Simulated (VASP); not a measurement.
Geometry relaxation, with input and output: HfC (part 3 of 3)

HfC (Fm-3m, 2 atoms in the cell); Kohn-Sham DFT of a periodic cell, PBE, VASP PAW PBE potentials, recommended, no spin polarisation (VASP 6.6.1); cutoff 200 eV, 16×16×16 k-mesh, Gaussian smearing of 0.1 eV. The structure derives from an entry of the Crystallography Open Database.

Geometry of the input (Å; fractional positions):
```
0.0000  2.3250  2.3250
2.3250  0.0000  2.3250
2.3250  2.3250  0.0000
Hf 0.5000  0.5000  0.5000
C  0.0000  0.0000  0.0000
```

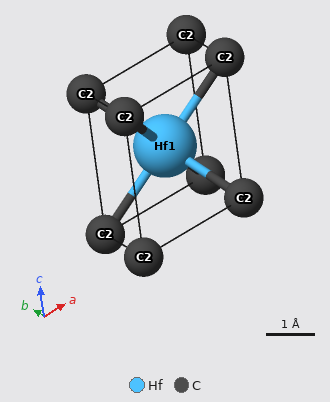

Figure 1. The geometry at step 3, counting from 0 (ball-and-stick view of the cell of the calculation, seen slightly off an axis; atoms are numbered from 1 in the order of the input).

Parts of OUTCAR, continued
```
  FORCE on cell =-STRESS in cart. coord.  units (eV):
  Direction    XX          YY          ZZ          XY          YZ          ZX
  --------------------------------------------------------------------------------------
  -------------------------------------------------------------------------------------
  Total       -0.0566606     -0.0566606     -0.0566606     -0.0000000     -0.0000000      0.0000000
  in kB       -3.9158781     -3.9158781     -3.9158781     -0.0000000     -0.0000000      0.0000000
  external PRESSURE =      -3.9158781 kB  Pullay stress =       0.0000000 kB

 VOLUME and BASIS-vectors are now :
 -----------------------------------------------------------------------------
  energy-cutoff  :      200.00
  volume of cell :       23.18
      direct lattice vectors                 reciprocal lattice vectors
     0.000000000  2.263137148  2.263137148    -0.220932258  0.220932258  0.220932258
     2.263137148  0.000000000  2.263137148     0.220932258 -0.220932258  0.220932258
     2.263137148  2.263137148  0.000000000     0.220932258  0.220932258 -0.220932258

 POSITION                                       TOTAL-FORCE (eV/Angst)
 -----------------------------------------------------------------------------------
      2.26314      2.26314      2.26314         0.000000      0.000000      0.000000
      2.26314      0.00000      2.26314        -0.000000     -0.000000     -0.000000
 -----------------------------------------------------------------------------------
    total drift:                                0.000000      0.000000      0.000000

  FREE ENERGIE OF THE ION-ELECTRON SYSTEM (eV)
  ---------------------------------------------------
  free  energy   TOTEN  =       -21.3006211659 eV

  energy  without entropy=      -21.2986321982  energy(sigma->0) =      -21.29962668

--------------------------------------- Ionic step        5  -------------------------------------------

 number of electron      14.0000009 magnetization

------------------------ aborting loop because EDIFF is reached ----------------------------------------

  FORCE on cell =-STRESS in cart. coord.  units (eV):
  Direction    XX          YY          ZZ          XY          YZ          ZX
  --------------------------------------------------------------------------------------
  -------------------------------------------------------------------------------------
  Total        0.0239164      0.0239164      0.0239164      0.0000000      0.0000000     -0.0000000
  in kB        1.6556049      1.6556049      1.6556049      0.0000000      0.0000000     -0.0000000
  external PRESSURE =       1.6556049 kB  Pullay stress =       0.0000000 kB

 VOLUME and BASIS-vectors are now :
 -----------------------------------------------------------------------------
  energy-cutoff  :      200.00
  volume of cell :       23.14
      direct lattice vectors                 reciprocal lattice vectors
     0.000000000  2.261899890  2.261899890    -0.221053108  0.221053108  0.221053108
     2.261899890  0.000000000  2.261899890     0.221053108 -0.221053108  0.221053108
     2.261899890  2.261899890  0.000000000     0.221053108  0.221053108 -0.221053108

 POSITION                                       TOTAL-FORCE (eV/Angst)
 -----------------------------------------------------------------------------------
      2.26190      2.26190      2.26190        -0.000000      0.000000      0.000000
      0.00000      0.00000      0.00000         0.000000     -0.000000     -0.000000
 -----------------------------------------------------------------------------------
    total drift:                                0.000000      0.000000      0.000000

  FREE ENERGIE OF THE ION-ELECTRON SYSTEM (eV)
  ---------------------------------------------------
  free  energy   TOTEN  =       -21.3006510878 eV

  energy  without entropy=      -21.2986695638  energy(sigma->0) =      -21.29966033

--------------------------------------- Ionic step        6  -------------------------------------------

 number of electron      14.0000010 magnetization

------------------------ aborting loop because EDIFF is reached ----------------------------------------

  FORCE on cell =-STRESS in cart. coord.  units (eV):
  Direction    XX          YY          ZZ          XY          YZ          ZX
  --------------------------------------------------------------------------------------
  -------------------------------------------------------------------------------------
  Total       -0.0499807     -0.0499807     -0.0499807      0.0000000      0.0000000     -0.0000000
  in kB       -3.4547579     -3.4547579     -3.4547579      0.0000000      0.0000000     -0.0000000
  external PRESSURE =      -3.4547579 kB  Pullay stress =       0.0000000 kB

 VOLUME and BASIS-vectors are now :
 -----------------------------------------------------------------------------
  energy-cutoff  :      200.00
  volume of cell :       23.18
      direct lattice vectors                 reciprocal lattice vectors
     0.000000000  2.263020738  2.263020738    -0.220943623  0.220943623  0.220943623
     2.263020738  0.000000000  2.263020738     0.220943623 -0.220943623  0.220943623
     2.263020738  2.263020738 -0.000000000     0.220943623  0.220943623 -0.220943623

 POSITION                                       TOTAL-FORCE (eV/Angst)
 -----------------------------------------------------------------------------------
      2.26302      2.26302      2.26302        -0.000000     -0.000000     -0.000000
      0.00000      2.26302      2.26302         0.000000      0.000000      0.000000
 -----------------------------------------------------------------------------------
    total drift:                                0.000000     -0.000000      0.000000

  FREE ENERGIE OF THE ION-ELECTRON SYSTEM (eV)
  ---------------------------------------------------
  free  energy   TOTEN  =       -21.3006295315 eV

  energy  without entropy=      -21.2986412502  energy(sigma->0) =      -21.29963539

--------------------------------------- Ionic step        7  -------------------------------------------

 number of electron      14.0000009 magnetization

 Free energy of the ion-electron system (eV)
  ---------------------------------------------------
  ext. energy  EPLUGINS =         0.00000000
  ---------------------------------------------------
  free energy    TOTEN  =       -21.30065609 eV

  energy without entropy =      -21.29867253  energy(sigma->0) =      -21.29966431

 E-fermi :   6.6736     XC(G=0): -12.7067

 val. band max:        6.6710263295   @ k =   0.4375   0.4375   0.0000
 cond. band min:       6.7124363207   @ k =   0.4375   0.3750   0.0000
 fundamental gap:      0.0414099912
 Fermi energy:         6.6735599159

 k-point     1 :       0.0000    0.0000    0.0000
  band No.  band energies     occupation
      1     -22.4636      2.00000
      2     -22.4636      2.00000
      3     -22.4636      2.00000
      4      -6.3070      2.00000
      5       7.7419      0.00000
      6       7.7419      0.00000
      7       7.7419      0.00000
      8       8.0657      0.00000
      9       8.0657      0.00000
     10       8.0657      0.00000
     11      10.3029      0.00000

 k-point     2 :       0.0625    0.0000    0.0000
  band No.  band energies     occupation
      1     -22.5025      2.00000
      2     -22.4671      2.00000
      3     -22.4671      2.00000
      4      -6.1949      2.00000
      5       6.9055      0.00104
      6       7.1639      0.00000
      7       7.1639      0.00000
      8       8.3164      0.00000
      9       8.3164      0.00000
     10       8.6363      0.00000
     11      10.8610      0.00000

 k-point     3 :       0.1250    0.0000    0.0000
  band No.  band energies     occupation
      1     -22.6114      2.00000
      2     -22.4769      2.00000
      3     -22.4769      2.00000
      4      -5.8688      2.00000
      5       5.7837      2.00000
      6       6.2930      2.00000
      7       6.2930      2.00000
      8       8.6890      0.00000
      9       8.6890      0.00000
     10       9.1385      0.00000
     11      12.0540      0.00000

 k-point     4 :       0.1875    0.0000    0.0000
  band No.  band energies     occupation
      1     -22.7698      2.00000
      2     -22.4916      2.00000
      3     -22.4916      2.00000
      4      -5.3579      2.00000
      5       4.6079      2.00000
      6       5.4726      2.00000
      7       5.4726      2.00000
      8       9.2288      0.00000
      9       9.2288      0.00000
     10       9.4940      0.00000
     11      13.4784      0.00000

 k-point     5 :       0.2500    0.0000    0.0000
  band No.  band energies     occupation
      1     -22.9503      2.00000
      2     -22.5088      2.00000
      3     -22.5088      2.00000
      4      -4.7049      2.00000
      5       3.4213      2.00000
      6       4.7308      2.00000
      7       4.7308      2.00000
      8       9.8654      0.00000
      9       9.9129      0.00000
     10       9.9129      0.00000
     11      14.9733      0.00000

 [... the levels of 18 k-points are left out ...]

 k-point    24 :      -0.0625    0.0625    0.0000
  band No.  band energies     occupation
      1     -22.5560      2.00000
      2     -22.4882      2.00000
      3     -22.4657      2.00000
      4      -6.0129      2.00000
      5       6.2185      2.00000
      6       6.5313      1.95576
      7       6.6551      1.20560
      8       8.2429      0.00000
      9       8.9818      0.00000
     10       8.9916      0.00000
     11      10.9668      0.00000

 [... further k-points ...]

------------------------ aborting loop because EDIFF is reached ----------------------------------------

  FORCE on cell =-STRESS in cart. coord.  units (eV):
  Direction    XX          YY          ZZ          XY          YZ          ZX
  --------------------------------------------------------------------------------------
  -------------------------------------------------------------------------------------
  Total        0.0020031      0.0020031      0.0020031      0.0000000     -0.0000000      0.0000000
  in kB        0.1385997      0.1385997      0.1385997      0.0000000     -0.0000000      0.0000000
  external PRESSURE =       0.1385997 kB  Pullay stress =       0.0000000 kB

 VOLUME and BASIS-vectors are now :
 -----------------------------------------------------------------------------
  energy-cutoff  :      200.00
  volume of cell :       23.15
      direct lattice vectors                 reciprocal lattice vectors
     0.000000000  2.262234658  2.262234658    -0.221020396  0.221020396  0.221020396
     2.262234658  0.000000000  2.262234658     0.221020396 -0.221020396  0.221020396
     2.262234658  2.262234658 -0.000000000     0.221020396  0.221020396 -0.221020396

 POSITION                                       TOTAL-FORCE (eV/Angst)
 -----------------------------------------------------------------------------------
      2.26223      2.26223      2.26223         0.000000      0.000000     -0.000000
      0.00000      0.00000      0.00000        -0.000000     -0.000000      0.000000
 -----------------------------------------------------------------------------------
    total drift:                                0.000000      0.000000      0.000000

  FREE ENERGIE OF THE ION-ELECTRON SYSTEM (eV)
  ---------------------------------------------------
  free  energy   TOTEN  =       -21.3006560886 eV

  energy  without entropy=      -21.2986725261  energy(sigma->0) =      -21.29966431

 reached required accuracy - stopping structural energy minimisation
```

CONTCAR
```
HfC
   1.00000000000000
     0.0000000000000000    2.2622346583087252    2.2622346583087252
     2.2622346583087252    0.0000000000000000    2.2622346583087252
     2.2622346583087252    2.2622346583087252   -0.0000000000000000
  Hf              C
     1     1
Direct
     0.5000000000000000    0.5000000000000000    0.5000000000000000
     0.0000000000000000    0.0000000000000000    0.0000000000000000

  0.00000000E+00  0.00000000E+00  0.00000000E+00
  0.00000000E+00  0.00000000E+00  0.00000000E+00
```

Trajectory as extended XYZ (Å, eV, eV/Å), 7 frames, from step=0 to step=6
```
2
Lattice="0.0000 2.3250 2.3250 2.3250 0.0000 2.3250 2.3250 2.3250 0.0000" Properties=species:S:1:pos:R:3:forces:R:3 step=0 energy=-21.14079
Hf    2.3250    2.3250    2.3250    0.0000   0.0000   0.0000
C     0.0000    0.0000    0.0000    0.0000   0.0000   0.0000
2
Lattice="0.0000 2.1110 2.1110 2.1110 0.0000 2.1110 2.1110 2.1110 0.0000" Properties=species:S:1:pos:R:3:forces:R:3 step=1 energy=-20.11136
Hf    2.1110    2.1110    2.1110    0.0000   0.0000   0.0000
C     2.1110    0.0000    2.1110    0.0000   0.0000   0.0000
2
Lattice="0.0000 2.2670 2.2670 2.2670 0.0000 2.2670 2.2670 2.2670 0.0000" Properties=species:S:1:pos:R:3:forces:R:3 step=2 energy=-21.29967
Hf    2.2670    2.2670    2.2670    0.0000   0.0000   0.0000
C     0.0000    0.0000    0.0000    0.0000   0.0000   0.0000
2
Lattice="0.0000 2.2631 2.2631 2.2631 0.0000 2.2631 2.2631 2.2631 0.0000" Properties=species:S:1:pos:R:3:forces:R:3 step=3 energy=-21.30062
Hf    2.2631    2.2631    2.2631    0.0000   0.0000   0.0000
C     2.2631    0.0000    2.2631    0.0000   0.0000   0.0000
2
Lattice="0.0000 2.2619 2.2619 2.2619 0.0000 2.2619 2.2619 2.2619 0.0000" Properties=species:S:1:pos:R:3:forces:R:3 step=4 energy=-21.30065
Hf    2.2619    2.2619    2.2619    0.0000   0.0000   0.0000
C     0.0000    0.0000    0.0000    0.0000   0.0000   0.0000
2
Lattice="0.0000 2.2630 2.2630 2.2630 0.0000 2.2630 2.2630 2.2630 -0.0000" Properties=species:S:1:pos:R:3:forces:R:3 step=5 energy=-21.30063
Hf    2.2630    2.2630    2.2630    0.0000   0.0000   0.0000
C     0.0000    2.2630    2.2630    0.0000   0.0000   0.0000
2
Lattice="0.0000 2.2622 2.2622 2.2622 0.0000 2.2622 2.2622 2.2622 -0.0000" Properties=species:S:1:pos:R:3:forces:R:3 step=6 energy=-21.30066
Hf    2.2622    2.2622    2.2622    0.0000   0.0000   0.0000
C     0.0000    0.0000    0.0000    0.0000   0.0000   0.0000
```

The PBE cell relaxation behind this (2 atoms in its input) took 32 s on one MPI rank of Intel Xeon 6975P-C (Granite Rapids). Command: `mpirun -np 1 vasp_std > vasp.out`. The host was shared, so the time is rough.

Follow-up:

There is a fault in the input of the VASP run above. ENCUT = 200 eV lies below the default cutoff (ENMAX) of the C potential. An incomplete basis shows most in the stress, where it acts as a false pressure (Pulay stress), and so also in a relaxed cell. The usual choice for stresses is about 1.3 times the largest ENMAX.

So the calculation was run again with this line in the INCAR, all else as before:

```
ENCUT = 520
```

|  | first run | second run |
| --- | --- | --- |
| relaxed volume per atom (Å³) | 11.58 | 12.55 |
| relaxed length of the first cell vector (Å) | 3.199 | 3.286 |

With the change the relaxed volume per atom grows by 0.97 Å³ (8.4 %). As far as this setting goes, the second run's values are the better ones. The other settings and the input cell are as before, and weren't tested.

Both runs used VASP 6.6.1, the later one in a build with local bug fixes that don't change this comparison. The second took 51 s on one core of an Intel Xeon Platinum 8375C, on a shared host.
